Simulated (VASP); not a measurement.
# Geometry relaxation of MgO$_{2}$ (part 2 of 4)

The same run, continued: MgO$_{2}$ (I4/mcm, 6 atoms in the cell); Kohn-Sham DFT of a periodic cell, LDA, VASP PAW LDA potentials, recommended, no spin polarisation (VASP 6.6.1); cutoff 350 eV, 6×6×6 k-mesh, Gaussian smearing of 0.02 eV. The structure was built on a prototype by a generator; it need not be a known phase.

Geometry of the input (Å; fractional positions):
```
-1.9541  1.9541  2.2781
1.9541  -1.9541  2.2781
1.9541  1.9541  -2.2781
Mg 0.2500  0.2500  0.0000
Mg 0.7500  0.7500  0.0000
O  0.1245  0.6245  0.7491
O  0.6245  0.8755  0.5000
O  0.8755  0.3755  0.2509
O  0.3755  0.1245  0.5000
```

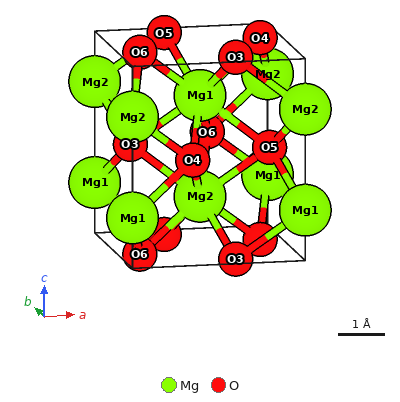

Figure 1. The starting structure (ball-and-stick view of the cell 2 times as large as that of the calculation, set on its symmetry axes, seen slightly off an axis; atoms are numbered from 1 in the order of the input). An atom can appear more than once, as a periodic image.

**Parts of OUTCAR, continued**
```
   k-points           NKPTS =     30   k-points in BZ     NKDIM =     30   number of bands    NBANDS=     18
   number of dos      NEDOS =    301   number of ions     NIONS =      6
   total plane-waves  NPLWV =  13824
   dimension x,y,z NGX =    24 NGY =   24 NGZ =   24
   dimension x,y,z NGXF=    48 NGYF=   48 NGZF=   48
   ions per type =               2   4
   NGX,Y,Z   is equivalent  to a cutoff of  11.14, 11.14, 11.14 a.u.
   NGXF,Y,Z  is equivalent  to a cutoff of  22.28, 22.28, 22.28 a.u.
 SYSTEM =  MgO2
   PREC   = accura    normal or accurate (medium, high low for compatibility)
   ISTART =      0    job   : 0-new  1-cont  2-samecut
   ICHARG =      2    charge: 1-file 2-atom 10-const
   ISPIN  =      1    spin polarized calculation?
   LNONCOLLINEAR =      F non collinear calculations
   LSORBIT =      F    spin-orbit coupling
   LASPH  =      T    aspherical Exc in radial PAW
   ENCUT  =  350.0 eV  25.72 Ry    5.07 a.u.   5.46  5.46  5.46*2*pi/ulx,y,z
   NELM   =     60;   NELMIN=  2; NELMDL= -5     # of ELM steps
   EDIFF  = 0.1E-06   stopping-criterion for ELM
   LREAL  =      F    real-space projection
   EDIFFG = -.2E-02   stopping-criterion for IOM
   NSW    =     80    number of steps for IOM
   IBRION =      2    ionic relax: 0-MD 1-quasi-New 2-CG
   NFREE  =      1    steps in history (QN), initial steepest desc. (CG)
   ISIF   =      3    stress and relaxation
   ISYM   =      2    0-nonsym 1-usesym 2-fastsym
   POTIM  = 0.5000    time-step for ionic-motion
   TEBEG  =    0.0;   TEEND  =   0.0 temperature during run
   PSTRESS= 1040.0 pullay stress
   NELECT =      28.0000    total number of electrons
   NUPDOWN=      -1.0000    fix difference up-down
   EMIN   =  10.00;   EMAX   =-10.00  energy-range for DOS
   EFERMI =   0.00;   METHOD = LEGACY
   ISMEAR =     0;   SIGMA  =   0.02  broadening in eV -4-tet -1-fermi 0-gaus
   EFERMI_NEDOS =   21; number of points for ismear=-14 and -15
   IALGO  =     38    algorithm
   IMIX   =      4    mixing-type and parameters
     AMIX     =   0.40;   BMIX     =  1.00
     AMIX_MAG =   1.60;   BMIX_MAG =  1.00
  volume/ion in A,a.u.               =       5.80        39.13
  Fermi-wavevector in a.u.,A,eV,Ry     =   1.522729  2.877540 31.547864  2.318703
  Thomas-Fermi vector in A             =   2.631268
   LORBIT       =      0    0 simple, 1 ext, 2 COOP (PROOUT), +10 PAW based schemes
   GGA     = CA    functional components
   LHFCALC =     F    Hartree Fock is set to
   AEXX    =    0.0000 exact exchange contribution
   IVDW    =     0    specifies the selected vdW correction
   LEPSILON=     F    determine dielectric tensor
   LRPA    =     F    only Hartree local field effects (RPA)
 conjugate gradient relaxation of ions
 non-spin polarized calculation
 Gauss-broadening in eV      SIGMA  =   0.02
  energy-cutoff  :      350.00
  volume of cell :       34.79
 maximum number of plane-waves:       530
 NGX is ok and might be reduce to    24
   NGX = 11   NGY = 11   NGZ = 11

--------------------------------------- Ionic step        1  -------------------------------------------

 number of electron      27.9999965 magnetization

 Free energy of the ion-electron system (eV)
  ---------------------------------------------------
  ext. energy  EPLUGINS =         0.00000000
  ---------------------------------------------------
  free energy    TOTEN  =       -32.66610310 eV

  energy without entropy =      -32.66610310  energy(sigma->0) =      -32.66610310

------------------------ aborting loop because EDIFF is reached ----------------------------------------

  FORCE on cell =-STRESS in cart. coord.  units (eV):
  Direction    XX          YY          ZZ          XY          YZ          ZX
  --------------------------------------------------------------------------------------
  -------------------------------------------------------------------------------------
  Total       20.3993383     20.3993383     19.3149102      0.0000000      0.0000000      0.0000000
  in kB      939.3159877    939.3159877    889.3819842      0.0000000      0.0000000      0.0000000
  external PRESSURE =    -117.3286801 kB  Pullay stress =    1040.0000000 kB

 VOLUME and BASIS-vectors are now :
 -----------------------------------------------------------------------------
  energy-cutoff  :      350.00
  volume of cell :       34.79
      direct lattice vectors                 reciprocal lattice vectors
    -1.954084424  1.954084424  2.278076534     0.000000000  0.255874308  0.219483407
     1.954084424 -1.954084424  2.278076534     0.255874308  0.000000000  0.219483407
     1.954084424  1.954084424 -2.278076534     0.255874308  0.255874308  0.000000000

 POSITION                                       TOTAL-FORCE (eV/Angst)
 -----------------------------------------------------------------------------------
      0.00000      0.00000      1.13904         0.000000     -0.000000      0.000000
      0.00000      0.00000      3.41711        -0.000000     -0.000000      0.000000
      2.44077      0.48669      0.00000         0.016825      0.016825     -0.000000
      1.46740      0.48669      2.27808        -0.016825      0.016825     -0.000000
     -0.48669      1.46740      2.27808        -0.016825     -0.016825      0.000000
      0.48669      1.46740      0.00000         0.016825     -0.016825      0.000000
 -----------------------------------------------------------------------------------
    total drift:                                0.000000      0.000000     -0.000000

  FREE ENERGIE OF THE ION-ELECTRON SYSTEM (eV)
  ---------------------------------------------------
  free  energy   TOTEN  =       -32.6661030980 eV

  energy  without entropy=      -32.6661030980  energy(sigma->0) =      -32.66610310

  enthalpy is  TOTEN    =       -10.0801872926 eV   P V=       22.5859158055

--------------------------------------- Ionic step        2  -------------------------------------------

 number of electron      27.9999971 magnetization

------------------------ aborting loop because EDIFF is reached ----------------------------------------

  FORCE on cell =-STRESS in cart. coord.  units (eV):
  Direction    XX          YY          ZZ          XY          YZ          ZX
  --------------------------------------------------------------------------------------
  -------------------------------------------------------------------------------------
  Total       29.4096682     29.4096682     28.9132466      0.0000000     -0.0000000      0.0000000
  in kB     1441.0109340   1441.0109340   1416.6873364      0.0000000     -0.0000000      0.0000000
  external PRESSURE =     392.9030681 kB  Pullay stress =    1040.0000000 kB

 VOLUME and BASIS-vectors are now :
 -----------------------------------------------------------------------------
  energy-cutoff  :      350.00
  volume of cell :       32.70
      direct lattice vectors                 reciprocal lattice vectors
    -1.919729567  1.919729567  2.218162365     0.000000000  0.260453352  0.225411813
     1.919729567 -1.919729567  2.218162365     0.260453352  0.000000000  0.225411813
     1.919729567  1.919729567 -2.218162365     0.260453352  0.260453352  0.000000000

 POSITION                                       TOTAL-FORCE (eV/Angst)
 -----------------------------------------------------------------------------------
      1.91973      1.91973     -1.10908        -0.000000     -0.000000      0.000000
      1.91973      1.91973      1.10908         0.000000      0.000000      0.000000
      2.39866      0.47893      0.00000         0.051792      0.051792     -0.000000
      1.44080      0.47893      2.21816        -0.051792      0.051792     -0.000000
     -0.47893      1.44080      2.21816        -0.051792     -0.051792      0.000000
      0.47893      1.44080      0.00000         0.051792     -0.051792      0.000000
 -----------------------------------------------------------------------------------
    total drift:                                0.000000      0.000000     -0.000000

  FREE ENERGIE OF THE ION-ELECTRON SYSTEM (eV)
  ---------------------------------------------------
  free  energy   TOTEN  =       -31.1424476956 eV

  energy  without entropy=      -31.1424476956  energy(sigma->0) =      -31.14244770

  enthalpy is  TOTEN    =        -9.9170327891 eV   P V=       21.2254149065

--------------------------------------- Ionic step        3  -------------------------------------------

 number of electron      27.9999956 magnetization

------------------------ aborting loop because EDIFF is reached ----------------------------------------

  FORCE on cell =-STRESS in cart. coord.  units (eV):
  Direction    XX          YY          ZZ          XY          YZ          ZX
  --------------------------------------------------------------------------------------
  -------------------------------------------------------------------------------------
  Total       22.5788196     22.5788196     21.6558366      0.0000000      0.0000000     -0.0000000
  in kB     1055.8010946   1055.8010946   1012.6417776      0.0000000      0.0000000     -0.0000000
  external PRESSURE =       1.4146556 kB  Pullay stress =    1040.0000000 kB

 VOLUME and BASIS-vectors are now :
 -----------------------------------------------------------------------------
  energy-cutoff  :      350.00
  volume of cell :       34.26
      direct lattice vectors                 reciprocal lattice vectors
    -1.945503137  1.945503137  2.263110945     0.000000000  0.257002927  0.220934816
     1.945503137 -1.945503137  2.263110945     0.257002927  0.000000000  0.220934816
     1.945503137  1.945503137 -2.263110945     0.257002927  0.257002927  0.000000000

 POSITION                                       TOTAL-FORCE (eV/Angst)
 -----------------------------------------------------------------------------------
      0.00000      0.00000      1.13156         0.000000     -0.000000      0.000000
      0.00000      0.00000      3.39467         0.000000      0.000000      0.000000
      2.43025      0.48474      0.00000         0.028475      0.028475     -0.000000
      1.46076      0.48474      2.26311        -0.028475      0.028475      0.000000
     -0.48474      1.46076      2.26311        -0.028475     -0.028475      0.000000
      0.48474      1.46076      0.00000         0.028475     -0.028475      0.000000
 -----------------------------------------------------------------------------------
    total drift:                                0.000000      0.000000     -0.000000

  FREE ENERGIE OF THE ION-ELECTRON SYSTEM (eV)
  ---------------------------------------------------
  free  energy   TOTEN  =       -32.3419329740 eV

  energy  without entropy=      -32.3419329740  energy(sigma->0) =      -32.34193297

  enthalpy is  TOTEN    =       -10.1010275088 eV   P V=       22.2409054653

--------------------------------------- Ionic step        4  -------------------------------------------

 number of electron      27.9999956 magnetization

------------------------ aborting loop because EDIFF is reached ----------------------------------------

  FORCE on cell =-STRESS in cart. coord.  units (eV):
  Direction    XX          YY          ZZ          XY          YZ          ZX
  --------------------------------------------------------------------------------------
  -------------------------------------------------------------------------------------
  Total       22.6320905     22.6320905     21.7159145      0.0000000     -0.0000000      0.0000000
  in kB     1058.6591864   1058.6591864   1015.8033069      0.0000000     -0.0000000      0.0000000
  external PRESSURE =       4.3738932 kB  Pullay stress =    1040.0000000 kB

 VOLUME and BASIS-vectors are now :
 -----------------------------------------------------------------------------
  energy-cutoff  :      350.00
  volume of cell :       34.25
      direct lattice vectors                 reciprocal lattice vectors
    -1.945310320  1.945310320  2.262774676     0.000000000  0.257028400  0.220967649
     1.945310320 -1.945310320  2.262774676     0.257028400  0.000000000  0.220967649
     1.945310320  1.945310320 -2.262774676     0.257028400  0.257028400  0.000000000

 POSITION                                       TOTAL-FORCE (eV/Angst)
 -----------------------------------------------------------------------------------
      1.94531      1.94531     -1.13139         0.000000      0.000000     -0.000000
      1.94531      1.94531      1.13139         0.000000      0.000000     -0.000000
      2.43001      0.48470      0.00000         0.028355      0.028355      0.000000
      1.46061      0.48470      2.26277        -0.028355      0.028355     -0.000000
     -0.48470      1.46061      2.26277        -0.028355     -0.028355     -0.000000
      0.48470      1.46061      0.00000         0.028355     -0.028355     -0.000000
 -----------------------------------------------------------------------------------
    total drift:                                0.000000      0.000000     -0.000000

  FREE ENERGIE OF THE ION-ELECTRON SYSTEM (eV)
  ---------------------------------------------------
  free  energy   TOTEN  =       -32.3342293261 eV

  energy  without entropy=      -32.3342293261  energy(sigma->0) =      -32.33422933

  enthalpy is  TOTEN    =       -10.1010362508 eV   P V=       22.2331930753

--------------------------------------- Ionic step        5  -------------------------------------------

 number of electron      27.9999956 magnetization

------------------------ aborting loop because EDIFF is reached ----------------------------------------

  FORCE on cell =-STRESS in cart. coord.  units (eV):
  Direction    XX          YY          ZZ          XY          YZ          ZX
  --------------------------------------------------------------------------------------
  -------------------------------------------------------------------------------------
  Total       21.9094859     21.9094859     22.6590296      0.0000000     -0.0000000      0.0000000
  in kB     1024.6342392   1024.6342392   1059.6879233      0.0000000     -0.0000000      0.0000000
  external PRESSURE =      -3.6811994 kB  Pullay stress =    1040.0000000 kB

 VOLUME and BASIS-vectors are now :
 -----------------------------------------------------------------------------
  energy-cutoff  :      350.00
  volume of cell :       34.26
      direct lattice vectors                 reciprocal lattice vectors
    -1.949681605  1.949681605  2.253131428     0.000000000  0.256452130  0.221913375
     1.949681605 -1.949681605  2.253131428     0.256452130  0.000000000  0.221913375
     1.949681605  1.949681605 -2.253131428     0.256452130  0.256452130  0.000000000

 POSITION                                       TOTAL-FORCE (eV/Angst)
 -----------------------------------------------------------------------------------
      0.00000      0.00000      1.12657        -0.000000     -0.000000      0.000000
      0.00000      0.00000      3.37970        -0.000000      0.000000      0.000000
      2.43666      0.48698      0.00000        -0.144488     -0.144488     -0.000000
      1.46270      0.48698      2.25313         0.144488     -0.144488     -0.000000
     -0.48698      1.46270      2.25313         0.144488      0.144488      0.000000
      0.48698      1.46270      0.00000        -0.144488      0.144488      0.000000
 -----------------------------------------------------------------------------------
    total drift:                                0.000000      0.000000     -0.000000

  FREE ENERGIE OF THE ION-ELECTRON SYSTEM (eV)
  ---------------------------------------------------
  free  energy   TOTEN  =       -32.3388864943 eV

  energy  without entropy=      -32.3388864943  energy(sigma->0) =      -32.33888649

  enthalpy is  TOTEN    =       -10.1008385675 eV   P V=       22.2380479268

--------------------------------------- Ionic step        6  -------------------------------------------

 number of electron      27.9999956 magnetization

 E-fermi :  10.0059     XC(G=0): -14.2112
```

(Continued in part 3 of 4.)

Timing: the LDA cell relaxation behind this (6 atoms in its input) took 7.4 s (wall time) on 4 MPI ranks of Intel Xeon 6975P-C (Granite Rapids). Launch command: `mpirun -np 4 vasp_std > vasp.out`. The host was shared with other jobs, which can slow a run.

A second look at the settings:

There is a fault in the input of the VASP run above. ENCUT = 350 eV lies below the default cutoff (ENMAX) of the O potential. An incomplete basis shows most in the stress, where it acts as a false pressure (Pulay stress), and so also in a relaxed cell. The usual choice for stresses is about 1.3 times the largest ENMAX.

So the calculation was run again with this line in the INCAR, and nothing else changed:

```
ENCUT = 520
```

|  | first run | second run |
| --- | --- | --- |
| relaxed volume per atom (Å³) | 5.71 | 6.00 |
| relaxed length of the first cell vector (Å) | 3.561 | 3.625 |
| gap on the k mesh (eV) | 4.05 | 3.85 |

With the change the relaxed volume per atom grows by 0.29 Å³ (5.1 %) and the gap falls by 0.20 eV. As far as this setting goes, the second run's values are the better ones. The other settings and the input cell are as before, and weren't tested.

Both runs used VASP 6.6.1, the later one in a build with local bug fixes that don't change this comparison. The second took 37 s on one core of an Intel Xeon 6975P-C, on a shared host.
